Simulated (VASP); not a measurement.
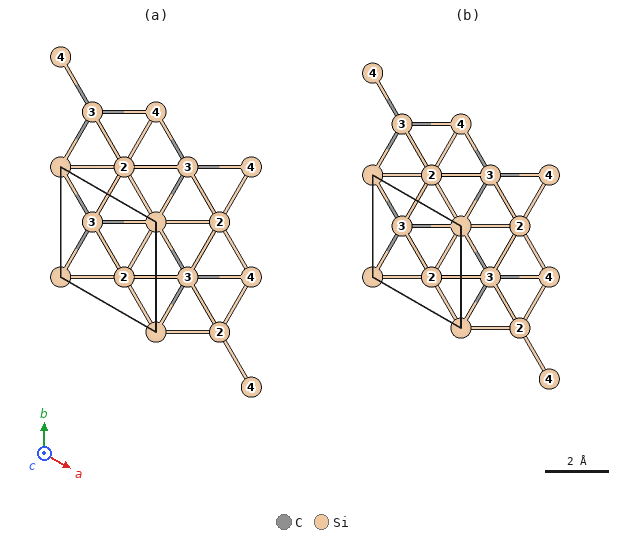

The structure of a crystal of Si₃C (a generated structure, set up in R3m) before (left) and after (right) a relaxation, at one scale.

Style: ball-and-stick. Shown: the conventional cell (3 times the calculation's cell), repeated 2 × 2 × 1 with one cell outlined, along the c axis. Lengths and directions refer to the drawn axes.

The run lets cell and atoms move.

Level of theory: Kohn-Sham DFT of a periodic cell, PBEsol, VASP PAW PBE potentials, recommended in VASP 6.6.1.

The input:
```
SYSTEM = Si3C
PREC = Accurate ; ENCUT = 200
EDIFF = 1E-7 ; ISMEAR = 0
SIGMA = 0.02 ; LREAL = .False.
LASPH = .True. ; NELM = 60
ALGO = Fast ; ISIF = 3
LWAVE = .False. ; LCHARG = .False.
GGA = PS ; IBRION = 2
NSW = 60 ; EDIFFG = -0.02
```

Launched with:
```bash
cat potpaw_PBE.64/C/POTCAR potpaw_PBE.64/Si/POTCAR > POTCAR
mpirun -np 1 vasp_std > vasp.out
```

### Summarise the run.

The atom that moves furthest relative to the cell is a Si atom (0.32 Å along −c). Largest moves by element: Si 0.32 Å, C 0.01 Å. Cell: a = b 3.517 → 3.259 Å (−7.4 %), c 17.232 → 17.583 Å (+2.0 %). Volume −12.4 %. Some distances before and after: Si–Si 3.517 → 3.051 Å, C–Si 2.154 → 1.884 Å, C–Si 2.154 → 1.951 Å, Si–Si 2.154 → 2.284 Å. Bond angles that change, for instance: Si–Si–Si 109.5° → 94.6°, Si–Si–Si 109.5° → 122.0°, C–Si–Si 109.5° → 122.0°. The space group stays R3m (No. 160). After 14 geometry steps the energy has fallen by 369 meV per atom. The largest force component goes from 2.7 to 0.0071 eV/Å. Pressure: −5.39 GPa at the start and 0.00 GPa at the end. The volume changes by over a tenth within one run on a fixed set of plane waves, so the end point should be relaxed again from the new cell. It ran on 1 thread of Intel(R) Xeon(R) Platinum 8559C (Emerald Rapids), with other jobs on the host.

Cost: the PBEsol cell relaxation behind this (4 atoms in its input) took 49 s of wall time on one MPI rank of Intel Xeon Platinum 8559C (Emerald Rapids). The machine was shared, so the time is rough.

A second look at the settings:

A setting needs another look in the VASP run above. ENCUT = 200 eV lies below the default cutoff (ENMAX) of the C potential. An incomplete basis shows most in the stress, where it acts as a false pressure (Pulay stress), and so also in a relaxed cell. The usual choice for stresses is about 1.3 times the largest ENMAX.

The run was repeated with this line in the INCAR, all else as before:

```
ENCUT = 520
```

|  | first run | second run |
| --- | --- | --- |
| relaxed volume per atom (Å³) | 13.48 | 14.32 |
| relaxed length of the first cell vector (Å) | 3.259 | 3.332 |
| relaxed length of the third cell vector (Å) | 6.155 | 6.262 |

With the change the relaxed volume per atom grows by 0.84 Å³ (6.2 %). As far as this setting goes, the second run's values are the better ones. But the second run ends far from its input cell, whose plane waves it kept, so it should be relaxed again from there. The other settings and the input cell are as before, and weren't tested. The table's cell vectors are those of the input file, which needn't be the axes named or drawn above.

Both runs used VASP 6.6.1, the later one in a build with local bug fixes that don't change this comparison. The second took 230 s on one core of an Intel Xeon 6975P-C, on a shared host.
